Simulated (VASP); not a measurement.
**Geometry relaxation, with input and output: AlN (part 2 of 3)**

The same run, continued: AlN (P6₃mc, 4 atoms in the cell); Kohn-Sham DFT of a periodic cell, PBE, VASP PAW PBE potentials, recommended, no spin polarisation (VASP 6.6.1); cutoff 350 eV, 12×12×6 k-mesh, Gaussian smearing of 0.02 eV. The structure derives from an entry of the Crystallography Open Database.

Geometry of the input (Å; fractional positions):
```
3.0884  0.0000  0.0000
-1.5442  2.6746  -0.0000
0.0000  0.0000  4.9385
Al 0.3333  0.6667  0.9988
Al 0.6667  0.3333  0.4988
N  0.3333  0.6667  0.3812
N  0.6667  0.3333  0.8812
```

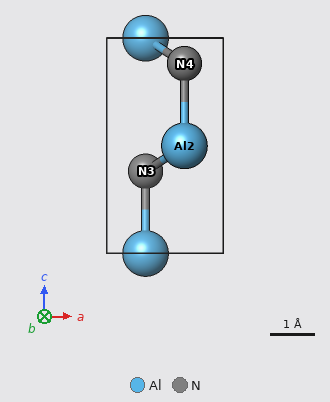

**Figure 1.** The geometry at step 3, counting from 0 (ball-and-stick view of the cell of the calculation, along the b axis; atoms are numbered from 1 in the order of the input).

**Parts of OUTCAR, continued**
```
  FORCE on cell =-STRESS in cart. coord.  units (eV):
  Direction    XX          YY          ZZ          XY          YZ          ZX
  --------------------------------------------------------------------------------------
  -------------------------------------------------------------------------------------
  Total        0.3295591      0.3295591      0.3041347      0.0000000     -0.0000000      0.0000000
  in kB       13.0534316     13.0534315     12.0464028      0.0000000     -0.0000000      0.0000000
  external PRESSURE =      12.7177553 kB  Pullay stress =       0.0000000 kB

 VOLUME and BASIS-vectors are now :
 -----------------------------------------------------------------------------
  energy-cutoff  :      350.00
  volume of cell :       40.45
      direct lattice vectors                 reciprocal lattice vectors
     3.079845834  0.000000000  0.000000000     0.324691577  0.187460769  0.000000000
    -1.539922917  2.667224730  0.000000000     0.000000000  0.374921539  0.000000000
     0.000000000  0.000000000  4.924142834     0.000000000 -0.000000000  0.203081030

 POSITION                                       TOTAL-FORCE (eV/Angst)
 -----------------------------------------------------------------------------------
     -0.00000      1.77815      4.91841         0.000000     -0.000000     -0.005739
      1.53992      0.88907      2.45634        -0.000000      0.000000     -0.005739
     -0.00000      1.77815      1.87691         0.000000      0.000000      0.005739
      1.53992      0.88907      4.33898        -0.000000     -0.000000      0.005739
 -----------------------------------------------------------------------------------
    total drift:                               -0.000008      0.000005     -0.001117

  FREE ENERGIE OF THE ION-ELECTRON SYSTEM (eV)
  ---------------------------------------------------
  free  energy   TOTEN  =       -29.6974784074 eV

  energy  without entropy=      -29.6974784074  energy(sigma->0) =      -29.69747841

--------------------------------------- Ionic step        3  -------------------------------------------

 number of electron      16.0000001 magnetization

------------------------ aborting loop because EDIFF is reached ----------------------------------------

  FORCE on cell =-STRESS in cart. coord.  units (eV):
  Direction    XX          YY          ZZ          XY          YZ          ZX
  --------------------------------------------------------------------------------------
  -------------------------------------------------------------------------------------
  Total        0.0078041      0.0078041     -0.0090209      0.0000000      0.0000000      0.0000000
  in kB        0.3076150      0.3076150     -0.3555804      0.0000000      0.0000000      0.0000000
  external PRESSURE =       0.0865499 kB  Pullay stress =       0.0000000 kB

 VOLUME and BASIS-vectors are now :
 -----------------------------------------------------------------------------
  energy-cutoff  :      350.00
  volume of cell :       40.65
      direct lattice vectors                 reciprocal lattice vectors
     3.084748696  0.000000000  0.000000000     0.324175516  0.187162822  0.000000000
    -1.542374348  2.671470733  0.000000000     0.000000000  0.374325643  0.000000000
     0.000000000  0.000000000  4.932340421     0.000000000 -0.000000000  0.202743508

 POSITION                                       TOTAL-FORCE (eV/Angst)
 -----------------------------------------------------------------------------------
     -0.00000      1.78098      4.92657         0.000000      0.000000     -0.001904
      1.54237      0.89049      2.46040         0.000000     -0.000000     -0.001904
     -0.00000      1.78098      1.88006        -0.000000     -0.000000      0.001904
      1.54237      0.89049      4.34623         0.000000      0.000000      0.001904
 -----------------------------------------------------------------------------------
    total drift:                               -0.000009      0.000005     -0.000929

  FREE ENERGIE OF THE ION-ELECTRON SYSTEM (eV)
  ---------------------------------------------------
  free  energy   TOTEN  =       -29.6982538589 eV

  energy  without entropy=      -29.6982538589  energy(sigma->0) =      -29.69825386

--------------------------------------- Ionic step        4  -------------------------------------------

 number of electron      16.0000001 magnetization

------------------------ aborting loop because EDIFF is reached ----------------------------------------

  FORCE on cell =-STRESS in cart. coord.  units (eV):
  Direction    XX          YY          ZZ          XY          YZ          ZX
  --------------------------------------------------------------------------------------
  -------------------------------------------------------------------------------------
  Total        0.0028405      0.0028405     -0.0138391      0.0000000     -0.0000000      0.0000000
  in kB        0.1119552      0.1119552     -0.5454614      0.0000000     -0.0000000      0.0000000
  external PRESSURE =      -0.1071837 kB  Pullay stress =       0.0000000 kB

 VOLUME and BASIS-vectors are now :
 -----------------------------------------------------------------------------
  energy-cutoff  :      350.00
  volume of cell :       40.65
      direct lattice vectors                 reciprocal lattice vectors
     3.084822090  0.000000000  0.000000000     0.324167803  0.187158369  0.000000000
    -1.542411045  2.671534294  0.000000000     0.000000000  0.374316737  0.000000000
     0.000000000  0.000000000  4.932463136     0.000000000 -0.000000000  0.202738464

 POSITION                                       TOTAL-FORCE (eV/Angst)
 -----------------------------------------------------------------------------------
     -0.00000      1.78102      4.92669        -0.000000      0.000000     -0.001845
      1.54241      0.89051      2.46046        -0.000000     -0.000000     -0.001845
     -0.00000      1.78102      1.88011         0.000000     -0.000000      0.001845
      1.54241      0.89051      4.34634         0.000000      0.000000      0.001845
 -----------------------------------------------------------------------------------
    total drift:                               -0.000009      0.000005     -0.000932

  FREE ENERGIE OF THE ION-ELECTRON SYSTEM (eV)
  ---------------------------------------------------
  free  energy   TOTEN  =       -29.6982537692 eV

  energy  without entropy=      -29.6982537692  energy(sigma->0) =      -29.69825377

--------------------------------------- Ionic step        5  -------------------------------------------

 number of electron      16.0000001 magnetization

------------------------ aborting loop because EDIFF is reached ----------------------------------------

  FORCE on cell =-STRESS in cart. coord.  units (eV):
  Direction    XX          YY          ZZ          XY          YZ          ZX
  --------------------------------------------------------------------------------------
  -------------------------------------------------------------------------------------
  Total       -0.0023867     -0.0023867     -0.0036105      0.0000000      0.0000000     -0.0000000
  in kB       -0.0940697     -0.0940697     -0.1423081      0.0000000      0.0000000     -0.0000000
  external PRESSURE =      -0.1101492 kB  Pullay stress =       0.0000000 kB

 VOLUME and BASIS-vectors are now :
 -----------------------------------------------------------------------------
  energy-cutoff  :      350.00
  volume of cell :       40.65
      direct lattice vectors                 reciprocal lattice vectors
     3.084995564  0.000000000  0.000000000     0.324149575  0.187147844  0.000000000
    -1.542497782  2.671684527 -0.000000000    -0.000000000  0.374295689  0.000000000
     0.000000000 -0.000000000  4.931869303    -0.000000000 -0.000000000  0.202762875

 POSITION                                       TOTAL-FORCE (eV/Angst)
 -----------------------------------------------------------------------------------
     -0.00000      1.78112      4.92602        -0.000000      0.000000     -0.002141
      1.54250      0.89056      2.46008         0.000000      0.000000     -0.002141
     -0.00000      1.78112      1.87996        -0.000000      0.000000      0.002141
      1.54250      0.89056      4.34589         0.000000     -0.000000      0.002141
 -----------------------------------------------------------------------------------
    total drift:                               -0.000009      0.000005     -0.000880

  FREE ENERGIE OF THE ION-ELECTRON SYSTEM (eV)
  ---------------------------------------------------
  free  energy   TOTEN  =       -29.6982553496 eV

  energy  without entropy=      -29.6982553496  energy(sigma->0) =      -29.69825535

--------------------------------------- Ionic step        6  -------------------------------------------

 number of electron      16.0000001 magnetization

------------------------ aborting loop because EDIFF is reached ----------------------------------------

  FORCE on cell =-STRESS in cart. coord.  units (eV):
  Direction    XX          YY          ZZ          XY          YZ          ZX
  --------------------------------------------------------------------------------------
  -------------------------------------------------------------------------------------
  Total       -0.0049021     -0.0049021      0.0012844      0.0000000      0.0000000      0.0000000
  in kB       -0.1932173     -0.1932173      0.0506232      0.0000000      0.0000000      0.0000000
  external PRESSURE =      -0.1119371 kB  Pullay stress =       0.0000000 kB

 VOLUME and BASIS-vectors are now :
 -----------------------------------------------------------------------------
  energy-cutoff  :      350.00
  volume of cell :       40.65
      direct lattice vectors                 reciprocal lattice vectors
     3.085080368  0.000000000  0.000000000     0.324140664  0.187142700  0.000000000
    -1.542540184  2.671757969 -0.000000000    -0.000000000  0.374285400  0.000000000
     0.000000000 -0.000000000  4.931579003    -0.000000000 -0.000000000  0.202774811

 POSITION                                       TOTAL-FORCE (eV/Angst)
 -----------------------------------------------------------------------------------
     -0.00000      1.78117      4.92569         0.000000      0.000000     -0.002234
      1.54254      0.89059      2.45990         0.000000      0.000000     -0.002234
     -0.00000      1.78117      1.87989        -0.000000      0.000000      0.002234
      1.54254      0.89059      4.34568         0.000000     -0.000000      0.002234
 -----------------------------------------------------------------------------------
    total drift:                               -0.000009      0.000005     -0.001066

  FREE ENERGIE OF THE ION-ELECTRON SYSTEM (eV)
  ---------------------------------------------------
  free  energy   TOTEN  =       -29.6982554988 eV

  energy  without entropy=      -29.6982554988  energy(sigma->0) =      -29.69825550

--------------------------------------- Ionic step        7  -------------------------------------------

 number of electron      16.0000001 magnetization

 Free energy of the ion-electron system (eV)
  ---------------------------------------------------
  ext. energy  EPLUGINS =         0.00000000
  ---------------------------------------------------
  free energy    TOTEN  =       -29.69825569 eV

  energy without entropy =      -29.69825569  energy(sigma->0) =      -29.69825569

 E-fermi :   6.5744     XC(G=0): -11.0312

 val. band max:        6.4459699373   @ k =   0.0000   0.0000   0.0000
 cond. band min:      10.8528037728   @ k =   0.0000   0.0000   0.0000
 fundamental gap:      4.4068338356
 Fermi energy:         6.5743638711

 k-point     1 :       0.0000    0.0000    0.0000
  band No.  band energies     occupation
      1      -8.9616      2.00000
      2      -6.7315      2.00000
      3       0.3161      2.00000
      4       5.5377      2.00000
      5       5.5377      2.00000
      6       6.1995      2.00000
      7       6.1995      2.00000
      8       6.4460      2.00000
      9      10.8528      0.00000
     10      13.3027      0.00000
     11      17.3555      0.00000
     12      17.7610      0.00000

 k-point     2 :       0.0833    0.0000    0.0000
  band No.  band energies     occupation
      1      -8.8706      2.00000
      2      -6.6798      2.00000
      3       0.4244      2.00000
      4       5.1209      2.00000
      5       5.4180      2.00000
      6       5.7873      2.00000
      7       6.1859      2.00000
      8       6.4025      2.00000
      9      11.2698      0.00000
     10      13.6755      0.00000
     11      16.9536      0.00000
     12      17.1372      0.00000

 k-point     3 :       0.1667    0.0000    0.0000
  band No.  band energies     occupation
      1      -8.6050      2.00000
      2      -6.5386      2.00000
      3       0.7425      2.00000
      4       4.0979      2.00000
      5       4.9111      2.00000
      6       5.1385      2.00000
      7       6.1304      2.00000
      8       6.2657      2.00000
      9      12.1283      0.00000
     10      14.3615      0.00000
     11      15.7955      0.00000
     12      16.4068      0.00000

 k-point     4 :       0.2500    0.0000    0.0000
  band No.  band energies     occupation
      1      -8.1911      2.00000
      2      -6.3523      2.00000
      3       1.2461      2.00000
      4       2.9019      2.00000
      5       3.9328      2.00000
      6       4.8128      2.00000
      7       5.9894      2.00000
      8       6.0084      2.00000
      9      12.8126      0.00000
     10      14.1756      0.00000
     11      14.6998      0.00000
     12      16.7197      0.00000

 k-point     5 :       0.3333   -0.0000    0.0000
  band No.  band energies     occupation
      1      -7.6822      2.00000
      2      -6.1979      2.00000
      3       1.8411      2.00000
      4       1.9012      2.00000
      5       3.0549      2.00000
      6       4.5343      2.00000
      7       5.5448      2.00000
      8       5.8716      2.00000
      9      12.7909      0.00000
     10      13.2274      0.00000
     11      14.6189      0.00000
     12      17.0001      0.00000

 [... the levels of 18 k-points are left out ...]

 k-point    24 :       0.3333   -0.0000    0.1667
  band No.  band energies     occupation
      1      -7.5971      2.00000
      2      -6.3148      2.00000
      3       1.4199      2.00000
      4       2.4202      2.00000
      5       3.0318      2.00000
      6       4.6087      2.00000
      7       5.6275      2.00000
      8       5.7640      2.00000
      9      12.4046      0.00000
     10      13.2019      0.00000
     11      15.1579      0.00000
     12      16.8432      0.00000

 [... further k-points ...]

------------------------ aborting loop because EDIFF is reached ----------------------------------------

  FORCE on cell =-STRESS in cart. coord.  units (eV):
  Direction    XX          YY          ZZ          XY          YZ          ZX
  --------------------------------------------------------------------------------------
  -------------------------------------------------------------------------------------
  Total        0.0049840      0.0049840      0.0008256      0.0000000      0.0000000      0.0000000
  in kB        0.1964637      0.1964637      0.0325448      0.0000000      0.0000000      0.0000000
  external PRESSURE =       0.1418241 kB  Pullay stress =       0.0000000 kB

 VOLUME and BASIS-vectors are now :
 -----------------------------------------------------------------------------
  energy-cutoff  :      350.00
  volume of cell :       40.64
      direct lattice vectors                 reciprocal lattice vectors
     3.084982759 -0.000000000  0.000000000     0.324150920  0.187148621  0.000000000
    -1.542491380  2.671673438 -0.000000000    -0.000000000  0.374297242  0.000000000
     0.000000000 -0.000000000  4.931381476    -0.000000000 -0.000000000  0.202782933

 POSITION                                       TOTAL-FORCE (eV/Angst)
 -----------------------------------------------------------------------------------
     -0.00000      1.78112      4.92535        -0.000000     -0.000000      0.001390
      1.54249      0.89056      2.45966         0.000000     -0.000000      0.001390
     -0.00000      1.78112      1.87995         0.000000      0.000000     -0.001390
      1.54249      0.89056      4.34564        -0.000000     -0.000000     -0.001390
 -----------------------------------------------------------------------------------
    total drift:                               -0.000008      0.000005     -0.001112

  FREE ENERGIE OF THE ION-ELECTRON SYSTEM (eV)
  ---------------------------------------------------
  free  energy   TOTEN  =       -29.6982556865 eV

  energy  without entropy=      -29.6982556865  energy(sigma->0) =      -29.69825569

 reached required accuracy - stopping structural energy minimisation
```

**CONTCAR**
```
AlN
   1.00000000000000
     3.0849827590883696   -0.0000000000000000    0.0000000000000000
    -1.5424913795441848    2.6716734376471458   -0.0000000000000000
     0.0000000000000000   -0.0000000000000000    4.9313814755189789
  Al              N
     2     2
Direct
     0.3333333300000021    0.6666666699999979    0.9987774746406901
     0.6666666699999979    0.3333333300000021    0.4987774746406901
     0.3333333300000021    0.6666666699999979    0.3812225253593125
     0.6666666699999979    0.3333333300000021    0.8812225253593124

  0.00000000E+00  0.00000000E+00  0.00000000E+00
  0.00000000E+00  0.00000000E+00  0.00000000E+00
  0.00000000E+00  0.00000000E+00  0.00000000E+00
  0.00000000E+00  0.00000000E+00  0.00000000E+00
```

**Trajectory as extended XYZ (Å, eV, eV/Å), 7 frames, from step=0 to step=6**
```
4
Lattice="3.0884 0.0000 0.0000 -1.5442 2.6746 0.0000 0.0000 0.0000 4.9385" Properties=species:S:1:pos:R:3:forces:R:3 step=0 energy=-29.69783
Al    0.0000    1.7831    4.9327    0.0000   0.0000   0.0009
Al    1.5442    0.8915    2.4634    0.0000   0.0000   0.0009
N     0.0000    1.7831    1.8824    0.0000   0.0000  -0.0009
N     1.5442    0.8915    4.3517    0.0000   0.0000  -0.0009
4
Lattice="3.0798 0.0000 0.0000 -1.5399 2.6672 0.0000 0.0000 0.0000 4.9241" Properties=species:S:1:pos:R:3:forces:R:3 step=1 energy=-29.69748
Al    0.0000    1.7781    4.9184    0.0000   0.0000  -0.0057
Al    1.5399    0.8891    2.4563    0.0000   0.0000  -0.0057
N     0.0000    1.7781    1.8769    0.0000   0.0000   0.0057
N     1.5399    0.8891    4.3390    0.0000   0.0000   0.0057
4
Lattice="3.0847 0.0000 0.0000 -1.5424 2.6715 0.0000 0.0000 0.0000 4.9323" Properties=species:S:1:pos:R:3:forces:R:3 step=2 energy=-29.69825
Al    0.0000    1.7810    4.9266    0.0000   0.0000  -0.0019
Al    1.5424    0.8905    2.4604    0.0000   0.0000  -0.0019
N     0.0000    1.7810    1.8801    0.0000   0.0000   0.0019
N     1.5424    0.8905    4.3462    0.0000   0.0000   0.0019
4
Lattice="3.0848 0.0000 0.0000 -1.5424 2.6715 0.0000 0.0000 0.0000 4.9325" Properties=species:S:1:pos:R:3:forces:R:3 step=3 energy=-29.69825
Al    0.0000    1.7810    4.9267    0.0000   0.0000  -0.0018
Al    1.5424    0.8905    2.4605    0.0000   0.0000  -0.0018
N     0.0000    1.7810    1.8801    0.0000   0.0000   0.0018
N     1.5424    0.8905    4.3463    0.0000   0.0000   0.0018
4
Lattice="3.0850 0.0000 0.0000 -1.5425 2.6717 -0.0000 0.0000 -0.0000 4.9319" Properties=species:S:1:pos:R:3:forces:R:3 step=4 energy=-29.69826
Al    0.0000    1.7811    4.9260    0.0000   0.0000  -0.0021
Al    1.5425    0.8906    2.4601    0.0000   0.0000  -0.0021
N     0.0000    1.7811    1.8800    0.0000   0.0000   0.0021
N     1.5425    0.8906    4.3459    0.0000   0.0000   0.0021
4
Lattice="3.0851 0.0000 0.0000 -1.5425 2.6718 -0.0000 0.0000 -0.0000 4.9316" Properties=species:S:1:pos:R:3:forces:R:3 step=5 energy=-29.69826
Al    0.0000    1.7812    4.9257    0.0000   0.0000  -0.0022
Al    1.5425    0.8906    2.4599    0.0000   0.0000  -0.0022
N     0.0000    1.7812    1.8799    0.0000   0.0000   0.0022
N     1.5425    0.8906    4.3457    0.0000   0.0000   0.0022
4
Lattice="3.0850 -0.0000 0.0000 -1.5425 2.6717 -0.0000 0.0000 -0.0000 4.9314" Properties=species:S:1:pos:R:3:forces:R:3 step=6 energy=-29.69826
Al    0.0000    1.7811    4.9254    0.0000   0.0000   0.0014
Al    1.5425    0.8906    2.4597    0.0000   0.0000   0.0014
N     0.0000    1.7811    1.8800    0.0000   0.0000  -0.0014
N     1.5425    0.8906    4.3456    0.0000   0.0000  -0.0014
```

(Continued in part 3 of 3.)

Timing: the PBE cell relaxation behind this (4 atoms in its input) needed 37 s on 4 MPI ranks of AMD EPYC 7R43 (Zen 3). Launch command: `mpirun -np 4 vasp_std > vasp.out`. The host was shared, so the time is rough.

A closer look at the VASP input:

There is a fault in the input of the VASP run above. ENCUT = 350 eV lies below the default cutoff (ENMAX) of the N potential. An incomplete basis shows most in the stress, where it acts as a false pressure (Pulay stress), and so also in a relaxed cell. The usual choice for stresses is about 1.3 times the largest ENMAX.

So the calculation was run again with this line in the INCAR, all else as before:

```
ENCUT = 520
```

|  | first run | second run |
| --- | --- | --- |
| relaxed volume per atom (Å³) | 10.16 | 10.63 |
| relaxed length of the first cell vector (Å) | 3.085 | 3.129 |
| relaxed length of the third cell vector (Å) | 4.931 | 5.016 |
| gap on the k mesh (eV) | 4.41 | 4.06 |

With the change the relaxed volume per atom grows by 0.47 Å³ (4.6 %) and the gap falls by 0.35 eV. As far as this setting goes, the second run's values are the better ones. The other settings and the input cell are as before, and weren't tested.

Both runs used VASP 6.6.1, the later one in a build with local bug fixes that don't change this comparison. The second took 57 s on one core of an Intel Xeon 6975P-C, on a shared host.
